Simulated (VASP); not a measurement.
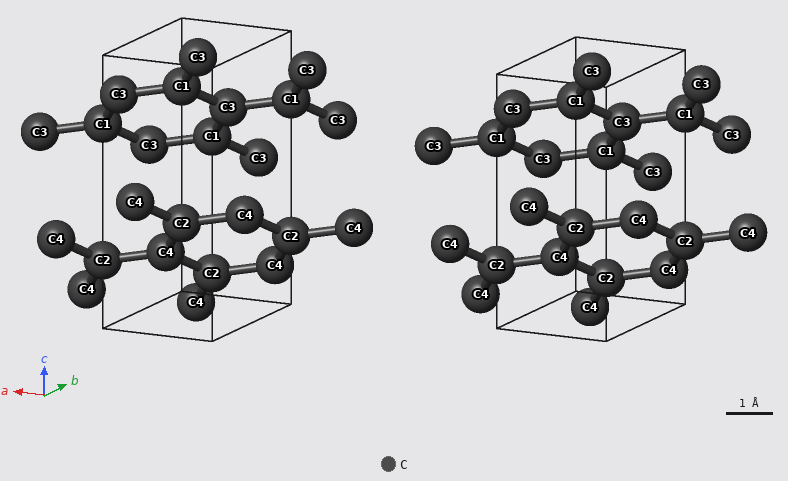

Two geometries of a crystal of C (set up in P6_3/mmc), drawn at one scale. One is the start of a relaxation, the other its converged end. A ball-and-stick model of the cell of the calculation, seen from a free direction.

Method: Kohn-Sham DFT of a periodic cell, PBE with D3(BJ), VASP PAW PBE potentials, recommended (VASP 6.6.1). Settings: plane-wave cutoff 350 eV; k-point mesh 15 × 15 × 6; occupations gaussian; smearing width 0.02 eV; no spin polarisation.

Which geometry has the lower energy?

The right one is the relaxed one. The run lets cell and atoms move. The atoms keep their places relative to the cell (all moves are under 0.005 Å). Cell: a = b 2.456 → 2.457 Å (0.0 %), c 6.696 → 6.229 Å (−7.0 %). Volume −6.9 %. The space group stays P6_3/mmc (No. 194). The energy falls by 15.3 meV per atom in 7 geometry steps. All forces vanish by symmetry, so only the cell relaxes. Pressure: −2.76 GPa at the start and 0.03 GPa at the end. It ran on 4 threads of Intel(R) Xeon(R) 6975P-C (Granite Rapids) (shared host).

Timing: the PBE+D3(BJ) cell relaxation behind this (4 atoms in its input) took 13 s of wall time on 4 MPI ranks of Intel Xeon 6975P-C (Granite Rapids). Launch command: `mpirun -np 4 vasp_std > vasp.out`. The machine was shared with other jobs.

A second look at the settings:

A setting needs another look in the VASP run above. ENCUT = 350 eV lies below the default cutoff (ENMAX) of the C potential. An incomplete basis shows most in the stress, where it acts as a false pressure (Pulay stress), and so also in a relaxed cell. The usual choice for stresses is about 1.3 times the largest ENMAX.

So the calculation was run again with this line in the INCAR, and nothing else changed:

```
ENCUT = 520
```

|  | first run | second run |
| --- | --- | --- |
| relaxed volume per atom (Å³) | 8.14 | 8.85 |
| relaxed length of the first cell vector (Å) | 2.457 | 2.466 |
| relaxed length of the third cell vector (Å) | 6.229 | 6.722 |

With the change the relaxed volume per atom grows by 0.71 Å³ (8.7 %). As far as this setting goes, the second run's values are the better ones. The other settings and the input cell are as before, and weren't tested. The table's cell vectors are those of the input file, which needn't be the axes named or drawn above.

Both runs used VASP 6.6.1, the later one in a build with local bug fixes that don't change this comparison. The second took 82 s on one core of an Intel Xeon 6975P-C, on a shared host.
